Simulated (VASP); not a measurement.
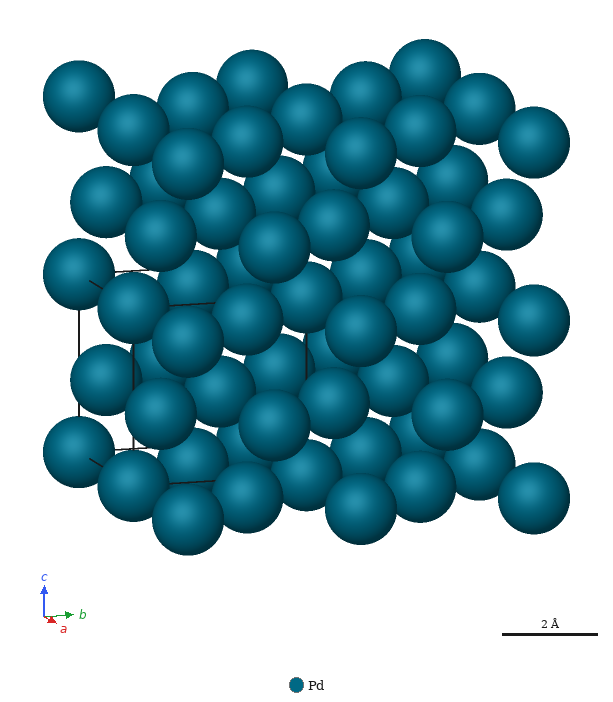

**Figure 1.** The structure as given in the input (spheres-only view of the cell 4 times as large as that of the calculation, set on its symmetry axes, repeated 2 × 2 × 2, seen slightly off an axis).

## Potential calculation of Pd

Pd (Fm-3m, 1 atom in the cell), computed with Kohn-Sham DFT of a periodic cell, PBE, VASP PAW PBE potentials, recommended, no spin polarisation (VASP 6.6.1).

The structure was built on a prototype by a generator; it need not be a known phase.

INCAR:
```
SYSTEM = Pd
  ALGO = Normal
  EDIFF = 1E-6
  ENCUT = 230
  GGA = PE
  ISIF = 2
  ISMEAR = 1
  LASPH = .True.
  LCHARG = .True.
  LREAL = .False.
  LVHAR = .True.
  LWAVE = .False.
  NELM = 60
  PREC = Accurate
  SIGMA = 0.1
```

KPOINTS:
```
k-points
0
Gamma
  18 18 18
  0 0 0
```

POSCAR:
```
Pd                                      
1.0
    0.0000000000      1.9283015966      1.9283015966
    1.9283015966     -0.0000000000      1.9283015966
    1.9283015966      1.9283015966      0.0000000000
  Pd            
     1
Direct
     0.0000000000000000    0.0000000000000000    0.0000000000000000
```

Hardware: 1 thread of Intel Xeon (Emerald Rapids), 450 GiB of memory available, shared host.

Run as:
```bash
mpirun -np 1 vasp_std > vasp.out
```

OSZICAR:
```
N       E                     dE             d eps       ncg     rms          rms(c)
DAV:   1     0.116556316744E+02    0.11656E+02   -0.33138E+03  4159   0.506E+02
DAV:   2    -0.534854628341E+01   -0.17004E+02   -0.16258E+02  3723   0.114E+02
DAV:   3    -0.545452657488E+01   -0.10598E+00   -0.10524E+00  4133   0.921E+00
DAV:   4    -0.545486688417E+01   -0.34031E-03   -0.34030E-03  3915   0.491E-01
DAV:   5    -0.545486968425E+01   -0.28001E-05   -0.28009E-05  4178   0.385E-02    0.818E+00
DAV:   6    -0.516283634371E+01    0.29203E+00   -0.12168E+00  3584   0.100E+01    0.362E+00
DAV:   7    -0.514881321689E+01    0.14023E-01   -0.20365E-02  3998   0.115E+00    0.178E+00
DAV:   8    -0.514497112496E+01    0.38421E-02   -0.12396E-03  3869   0.322E-01    0.102E-01
DAV:   9    -0.514495816228E+01    0.12963E-04   -0.66744E-06  3848   0.269E-02    0.148E-02
DAV:  10    -0.514496133368E+01   -0.31714E-05   -0.87647E-07  3855   0.689E-03    0.415E-03
DAV:  11    -0.514496100352E+01    0.33017E-06   -0.10834E-08  1855   0.885E-04
   1 F= -.51449610E+01 E0= -.51446194E+01  d E =-.102488E-02
```

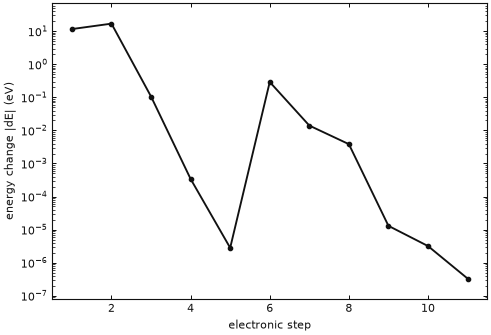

**Figure 2.** Convergence of the self-consistent field: energy change |dE| against the electronic step. It takes 11 electronic steps. The density is held fixed in the first few steps, and dE rises again when its update begins.

Parts of OUTCAR:
```
SYSTEM = Pd
   EDIFF = 1E-6
   ENCUT = 230
   GGA = PE
   ISIF = 2
   ISMEAR = 1
   LASPH = .True.
   LREAL = .False.
   NELM = 60
   PREC = Accurate

 ion  position               nearest neighbor table
   1  0.000  0.000  0.000-

  LATTYP: Found a face centered cubic cell.
 ALAT       =     3.8566031932

  Lattice vectors:

 A1 = (   0.0000000000,   1.9283015966,   1.9283015966)
 A2 = (   1.9283015966,   0.0000000000,   1.9283015966)
 A3 = (   1.9283015966,   1.9283015966,   0.0000000000)

Analysis of symmetry for initial positions (statically):
=====================================================================
 Subroutine PRICEL returns:
 Original cell was already a primitive cell.

 Routine SETGRP: Setting up the symmetry group for a
 face centered cubic supercell.

 Subroutine GETGRP returns: Found 48 space group operations
 (whereof 48 operations were pure point group operations)
 out of a pool of 48 trial point group operations.

The static configuration has the point symmetry O_h .

Analysis of symmetry for dynamics (positions and initial velocities):
=====================================================================
 Subroutine PRICEL returns:
 Original cell was already a primitive cell.

 Routine SETGRP: Setting up the symmetry group for a
 face centered cubic supercell.

 Subroutine GETGRP returns: Found 48 space group operations
 (whereof 48 operations were pure point group operations)
 out of a pool of 48 trial point group operations.

The dynamic configuration has the point symmetry O_h .

 Subroutine INISYM returns: Found 48 space group operations
 (whereof 48 operations are pure point group operations),
 and found     1 'primitive' translations

----------------------------------------------------------------------------------------

                                     Primitive cell

  volume of cell :      14.3402

  direct lattice vectors                    reciprocal lattice vectors
     0.000000000  1.928301597  1.928301597    -0.259295538  0.259295538  0.259295538
     1.928301597  0.000000000  1.928301597     0.259295538 -0.259295538  0.259295538
     1.928301597  1.928301597  0.000000000     0.259295538  0.259295538 -0.259295538

  length of vectors
     2.727030270  2.727030270  2.727030270     0.449113046  0.449113046  0.449113046

  position of ions in fractional coordinates (direct lattice)
     0.000000000  0.000000000  0.000000000

  ion indices of the primitive-cell ions
   primitive index   ion index
                 1           1

----------------------------------------------------------------------------------------

 KPOINTS: k-points

Automatic generation of k-mesh.
 Grid dimensions read from file:
 generate k-points for:   18   18   18

 Generating k-lattice:

  Cartesian coordinates                     Fractional coordinates (reciprocal lattice)
    -0.014405308  0.014405308  0.014405308     0.055555556  0.000000000  0.000000000
     0.014405308 -0.014405308  0.014405308     0.000000000  0.055555556  0.000000000
     0.014405308  0.014405308 -0.014405308     0.000000000  0.000000000  0.055555556

  Length of vectors
     0.024950725  0.024950725  0.024950725

  Shift w.r.t. Gamma in fractional coordinates (k-lattice)
     0.000000000  0.000000000  0.000000000

 Subroutine IBZKPT returns following result:
 ===========================================

 Found    195 irreducible k-points:

 Following reciprocal coordinates:
            Coordinates               Weight
  0.000000  0.000000  0.000000      1.000000
  0.055556  0.000000  0.000000      8.000000
  0.111111  0.000000  0.000000      8.000000
  0.166667  0.000000  0.000000      8.000000
  0.222222  0.000000  0.000000      8.000000
  0.277778  0.000000  0.000000      8.000000
  0.333333  0.000000  0.000000      8.000000
  0.388889  0.000000  0.000000      8.000000
  0.444444  0.000000  0.000000      8.000000
  0.500000  0.000000  0.000000      4.000000
  0.055556  0.055556  0.000000      6.000000
  0.111111  0.055556  0.000000     24.000000
  0.166667  0.055556  0.000000     24.000000
  0.222222  0.055556  0.000000     24.000000
  0.277778  0.055556  0.000000     24.000000
  0.333333  0.055556  0.000000     24.000000
  0.388889  0.055556  0.000000     24.000000
  0.444444  0.055556  0.000000     24.000000
  0.500000  0.055556  0.000000     24.000000
 -0.444444  0.055556  0.000000     24.000000
 -0.388889  0.055556  0.000000     24.000000
 -0.333333  0.055556  0.000000     24.000000
 -0.277778  0.055556  0.000000     24.000000
 -0.222222  0.055556  0.000000     24.000000
 [... further k-points ...]
   k-points           NKPTS =    195   k-points in BZ     NKDIM =    195   number of bands    NBANDS=      9
   number of dos      NEDOS =    301   number of ions     NIONS =      1
   total plane-waves  NPLWV =   2744
   dimension x,y,z NGX =    14 NGY =   14 NGZ =   14
   dimension x,y,z NGXF=    28 NGYF=   28 NGZF=   28
   ions per type =               1
   NGX,Y,Z   is equivalent  to a cutoff of   8.53,  8.53,  8.53 a.u.
   NGXF,Y,Z  is equivalent  to a cutoff of  17.07, 17.07, 17.07 a.u.
 SYSTEM =  Pd
   PREC   = accura    normal or accurate (medium, high low for compatibility)
   ISTART =      0    job   : 0-new  1-cont  2-samecut
   ICHARG =      2    charge: 1-file 2-atom 10-const
   ISPIN  =      1    spin polarized calculation?
   LNONCOLLINEAR =      F non collinear calculations
   LSORBIT =      F    spin-orbit coupling
   LASPH  =      T    aspherical Exc in radial PAW
   ENCUT  =  230.0 eV  16.90 Ry    4.11 a.u.   3.37  3.37  3.37*2*pi/ulx,y,z
   NELM   =     60;   NELMIN=  2; NELMDL= -5     # of ELM steps
   EDIFF  = 0.1E-05   stopping-criterion for ELM
   LREAL  =      F    real-space projection
   EDIFFG = 0.1E-04   stopping-criterion for IOM
   NSW    =      0    number of steps for IOM
   IBRION =     -1    ionic relax: 0-MD 1-quasi-New 2-CG
   NFREE  =      0    steps in history (QN), initial steepest desc. (CG)
   ISIF   =      2    stress and relaxation
   ISYM   =      2    0-nonsym 1-usesym 2-fastsym
   POTIM  = 0.5000    time-step for ionic-motion
   TEBEG  =    0.0;   TEEND  =   0.0 temperature during run
   PSTRESS=    0.0 pullay stress
   NELECT =      10.0000    total number of electrons
   NUPDOWN=      -1.0000    fix difference up-down
   EMIN   =  10.00;   EMAX   =-10.00  energy-range for DOS
   EFERMI =   0.00;   METHOD = LEGACY
   ISMEAR =     1;   SIGMA  =   0.10  broadening in eV -4-tet -1-fermi 0-gaus
   EFERMI_NEDOS =   21; number of points for ismear=-14 and -15
   IALGO  =     38    algorithm
   IMIX   =      4    mixing-type and parameters
     AMIX     =   0.40;   BMIX     =  1.00
     AMIX_MAG =   1.60;   BMIX_MAG =  1.00
  volume/ion in A,a.u.               =      14.34        96.77
  Fermi-wavevector in a.u.,A,eV,Ry     =   1.451743  2.743397 28.675081  2.107559
  Thomas-Fermi vector in A             =   2.569205
   LORBIT       =      0    0 simple, 1 ext, 2 COOP (PROOUT), +10 PAW based schemes
   GGA     = PE    functional components
   LHFCALC =     F    Hartree Fock is set to
   AEXX    =    0.0000 exact exchange contribution
   IVDW    =     0    specifies the selected vdW correction
   LEPSILON=     F    determine dielectric tensor
   LRPA    =     F    only Hartree local field effects (RPA)
 non-spin polarized calculation
 Methfessel and Paxton  Order N= 1 SIGMA  =   0.10
  energy-cutoff  :      230.00
  volume of cell :       14.34
 maximum number of plane-waves:       125
 NGX is ok and might be reduce to    14
   NGX =  7   NGY =  7   NGZ =  7

 number of electron      10.0000022 magnetization

 Free energy of the ion-electron system (eV)
  ---------------------------------------------------
  Ewald energy   TEWEN  =      -855.94802913
  -Hartree energ DENC   =      -109.45886317
  -exchange      EXHF   =         0.00000000
  -V(xc)+E(xc)   XCENC  =       -29.30274022
  PAW double counting   =       986.23266978     -926.94067550
  entropy T*S    EENTRO =        -0.00102488
  eigenvalues    EBANDS =        75.20728740
  Solvation  Ediel_sol  =         0.00000000
  ext. energy  EPLUGINS =         0.00000000
  ---------------------------------------------------
  free energy    TOTEN  =        -5.14496100 eV

  energy without entropy =       -5.14393613  energy(sigma->0) =       -5.14461938

 E-fermi :  10.2388     XC(G=0): -13.3560     alpha+bet :-17.1718

 val. band max:       10.2371910584   @ k =   0.5000   0.1111   0.0000
 cond. band min:      10.2453777469   @ k =   0.5000   0.4444   0.0000
 fundamental gap:      0.0081866886
 Fermi energy:        10.2387596139

 k-point     1 :       0.0000    0.0000    0.0000
  band No.  band energies     occupation
      1       2.9133      2.00000
      2       7.2822      2.00000
      3       7.2822      2.00000
      4       7.2822      2.00000
      5       8.9580      2.00000
      6       8.9580      2.00000
      7      27.5557      0.00000
      8      32.4755      0.00000
      9      32.4755      0.00000

 k-point     2 :       0.0556    0.0000    0.0000
  band No.  band energies     occupation
      1       3.0286      2.00000
      2       7.2422      2.00000
      3       7.3235      2.00000
      4       7.3235      2.00000
      5       8.9389      2.00000
      6       8.9389      2.00000
      7      27.6834      0.00000
      8      31.7073      0.00000
      9      32.6126      0.00000

 k-point     3 :       0.1111    0.0000    0.0000
  band No.  band energies     occupation
      1       3.3612      2.00000
      2       7.1261      2.00000
      3       7.4313      2.00000
      4       7.4313      2.00000
      5       8.8953      2.00000
      6       8.8953      2.00000
      7      27.9799      0.00000
      8      30.1516      0.00000
      9      33.0021      0.00000

 k-point     4 :       0.1667    0.0000    0.0000
  band No.  band energies     occupation
      1       3.8608      2.00000
      2       7.0314      2.00000
      3       7.5528      2.00000
      4       7.5528      2.00000
      5       8.8913      2.00000
      6       8.8913      2.00000
      7      27.7596      0.00000
      8      28.9117      0.00000
      9      33.5807      0.00000

 k-point     5 :       0.2222    0.0000    0.0000
  band No.  band energies     occupation
      1       4.4017      2.00000
      2       7.0969      2.00000
      3       7.5945      2.00000
      4       7.5945      2.00000
      5       9.0134      2.00000
      6       9.0134      2.00000
      7      26.0613      0.00000
      8      28.7825      0.00000
      9      34.1942      0.00000

 [... the levels of 18 k-points are left out ...]

 k-point    24 :      -0.2222    0.0556    0.0000
  band No.  band energies     occupation
      1       4.6495      2.00000
      2       7.0562      2.00000
      3       7.6159      2.00000
      4       7.6558      2.00000
      5       8.8427      2.00000
      6       9.3939      2.00000
      7      25.4707      0.00000
      8      28.6818      0.00000
      9      32.8706      0.00000

 [... further k-points ...]

------------------------ aborting loop because EDIFF is reached ----------------------------------------

  FORCE on cell =-STRESS in cart. coord.  units (eV):
  Direction    XX          YY          ZZ          XY          YZ          ZX
  --------------------------------------------------------------------------------------
  Ewald    -285.31602  -285.31602  -285.31602     0.00000    -0.00000     0.00000
  Hartree    36.48611    36.48611    36.48611     0.00000     0.00000     0.00000
  E(xc)     -52.73106   -52.73106   -52.73106    -0.00000    -0.00000    -0.00000
  Local      47.59380    47.59380    47.59380     0.00004     0.00004     0.00004
  n-local    -2.26774    -1.13230    -5.50429     3.50729    -4.93334     2.77685
  augment    74.04217    74.04217    74.04217    -0.00004    -0.00004    -0.00004
  Kinetic   136.75716   139.37854   135.59787     2.88183    -2.29498    -0.00254
  Fock        0.00000     0.00000     0.00000     0.00000     0.00000     0.00000
  -------------------------------------------------------------------------------------
  Total       -0.1992379     -0.1992379     -0.1992379      0.0000000      0.0000000     -0.0000000
  in kB      -22.2601266    -22.2601266    -22.2601266      0.0000000      0.0000000     -0.0000000
  external PRESSURE =     -22.2601266 kB  Pullay stress =       0.0000000 kB

 VOLUME and BASIS-vectors are now :
 -----------------------------------------------------------------------------
  energy-cutoff  :      230.00
  volume of cell :       14.34
      direct lattice vectors                 reciprocal lattice vectors
     0.000000000  1.928301597  1.928301597    -0.259295538  0.259295538  0.259295538
     1.928301597  0.000000000  1.928301597     0.259295538 -0.259295538  0.259295538
     1.928301597  1.928301597  0.000000000     0.259295538  0.259295538 -0.259295538

 POSITION                                       TOTAL-FORCE (eV/Angst)
 -----------------------------------------------------------------------------------
      0.00000      0.00000      0.00000         0.000000      0.000000      0.000000
 -----------------------------------------------------------------------------------
    total drift:                               -0.000000     -0.000000     -0.000000

  FREE ENERGIE OF THE ION-ELECTRON SYSTEM (eV)
  ---------------------------------------------------
  free  energy   TOTEN  =        -5.1449610035 eV

  energy  without entropy=       -5.1439361254  energy(sigma->0) =       -5.14461938
```

CONTCAR:
```
Pd
   1.00000000000000
     0.0000000000000000    1.9283015965999999    1.9283015965999999
     1.9283015965999999    0.0000000000000000    1.9283015965999999
     1.9283015965999999    1.9283015965999999    0.0000000000000000
  Pd
     1
Direct
     0.0000000000000000    0.0000000000000000    0.0000000000000000

  0.00000000E+00  0.00000000E+00  0.00000000E+00
```

Results in brief:

| quantity | value |
| --- | --- |
| outcome | converged |
| space group (tolerance 0.01 Å) | Fm-3m (225) |
| electrons treated | 10 |
| free energy | −5.1450 eV |
| Fermi energy | 10.239 eV |
| gap on the k-point mesh | none (metallic) |
| pressure | −2.23 GPa |
| largest force (length of the vector) | under 0.001 eV/Å |
| wall time | 11 s (CPU time 4.5 s; the host was busy) |
| peak memory | 0.1 GiB |

Checking the settings:

There is a fault in the input of the VASP run above. ENCUT = 230 eV lies below the default cutoff (ENMAX) of the Pd potential. An incomplete basis shows most in the stress, where it acts as a false pressure (Pulay stress), and so also in a relaxed cell. The usual choice for stresses is about 1.3 times the largest ENMAX.

The run was repeated with this line in the INCAR, and nothing else changed:

```
ENCUT = 330
```

|  | first run | second run |
| --- | --- | --- |
| pressure (GPa) | -2.23 | 11.92 |

With the change the pressure rises by 14.15 GPa. As far as this setting goes, the second run's values are the better ones. The other settings and the input cell are as before, and weren't tested.

Both runs used VASP 6.6.1, the later one in a build with local bug fixes that don't change this comparison. The second took 7.1 s on one core of an Intel Xeon Platinum 8259CL, on a shared host.
